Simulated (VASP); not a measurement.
## Geometry relaxation of AlN (part 3 of 3)

Continued. System: AlN (F-43m, 2 atoms in the cell). Method: Kohn-Sham DFT of a periodic cell, PBE, VASP PAW PBE potentials, recommended, no spin polarisation (VASP 6.6.1); cutoff 200 eV, 12×12×12 k-mesh, Gaussian smearing of 0.02 eV. The structure derives from a Materials Project entry.

Geometry of the input (Å; fractional positions):
```
0.0000  2.0469  2.0469
2.0469  0.0000  2.0469
2.0469  2.0469  0.0000
Al 0.0000  0.0000  0.0000
N  0.7500  0.7500  0.7500
```

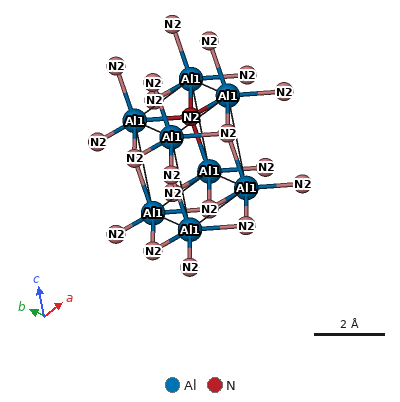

Figure 1. The geometry at step 5, counting from 0 (ball-and-stick view of the cell of the calculation, seen slightly off an axis; neighbours outside the cell are drawn fainter; atoms are numbered from 1 in the order of the input).

### Trajectory as extended XYZ, continued
```
2
Lattice="-0.0000 2.0114 2.0114 2.0114 0.0000 2.0114 2.0114 2.0114 0.0000" Properties=species:S:1:pos:R:3:forces:R:3 step=4 energy=-14.24019
Al    0.0000    0.0000    0.0000    0.0000   0.0000   0.0000
N     3.0171    3.0171    3.0171    0.0000   0.0000   0.0000
2
Lattice="-0.0000 2.0129 2.0129 2.0129 0.0000 2.0129 2.0129 2.0129 0.0000" Properties=species:S:1:pos:R:3:forces:R:3 step=5 energy=-14.24013
Al    0.0000    0.0000    0.0000    0.0000   0.0000   0.0000
N     3.0194    3.0194    3.0194    0.0000   0.0000   0.0000
2
Lattice="-0.0000 2.0118 2.0118 2.0118 0.0000 2.0118 2.0118 2.0118 0.0000" Properties=species:S:1:pos:R:3:forces:R:3 step=6 energy=-14.24020
Al    0.0000    0.0000    0.0000    0.0000   0.0000   0.0000
N     3.0177    3.0177    3.0177    0.0000   0.0000   0.0000
```

### Key numbers

```tsv
quantity	value
outcome	converged
space group (tolerance 0.01 Å)	F-43m (216)
electrons treated	8
free energy	−14.2402 eV
gap on the k-point mesh	3.21 eV
pressure	0.01 GPa
final volume	16.29 Å³
largest force (length of the vector) at the end	under 0.001 eV/Å
final cell	a = 2.845 Å, b = 2.845 Å, c = 2.845 Å, α = 60.00°, β = 60.00°, γ = 60.00°
hardware	1 thread of Intel Xeon (Sapphire Rapids), 128 GiB of memory available, shared host
wall time	10 s
peak memory	0.1 GiB
```

The volume changed by more than 5 % on the plane waves of the start, so the result carries a basis error; a second relaxation from the end is advised.

A second look at the settings:

A setting needs another look in the VASP run above. ENCUT = 200 eV lies below the default cutoff (ENMAX) of the N potential. An incomplete basis shows most in the stress, where it acts as a false pressure (Pulay stress), and so also in a relaxed cell. The usual choice for stresses is about 1.3 times the largest ENMAX.

So the calculation was run again with this line in the INCAR, all else as before:

```
ENCUT = 520
```

|  | first run | second run |
| --- | --- | --- |
| relaxed volume per atom (Å³) | 8.14 | 10.62 |
| relaxed length of the first cell vector (Å) | 2.845 | 3.108 |
| gap on the k mesh (eV) | 3.21 | 3.31 |

With the change the relaxed volume per atom grows by 2.48 Å³ (30 %) and the gap rises by 0.10 eV. As far as this setting goes, the second run's values are the better ones. But the second run ends far from its input cell, whose plane waves it kept, so it should be relaxed again from there. The other settings and the input cell are as before, and weren't tested.

Both runs used VASP 6.6.1, the later one in a build with local bug fixes that don't change this comparison. The second took 26 s on one core of an Intel Xeon 6975P-C, on a shared host.

Launch command:

```sh
cat potpaw_PBE.64/Al/POTCAR potpaw_PBE.64/N/POTCAR > POTCAR
mpirun -np 1 vasp_std > vasp.out
```
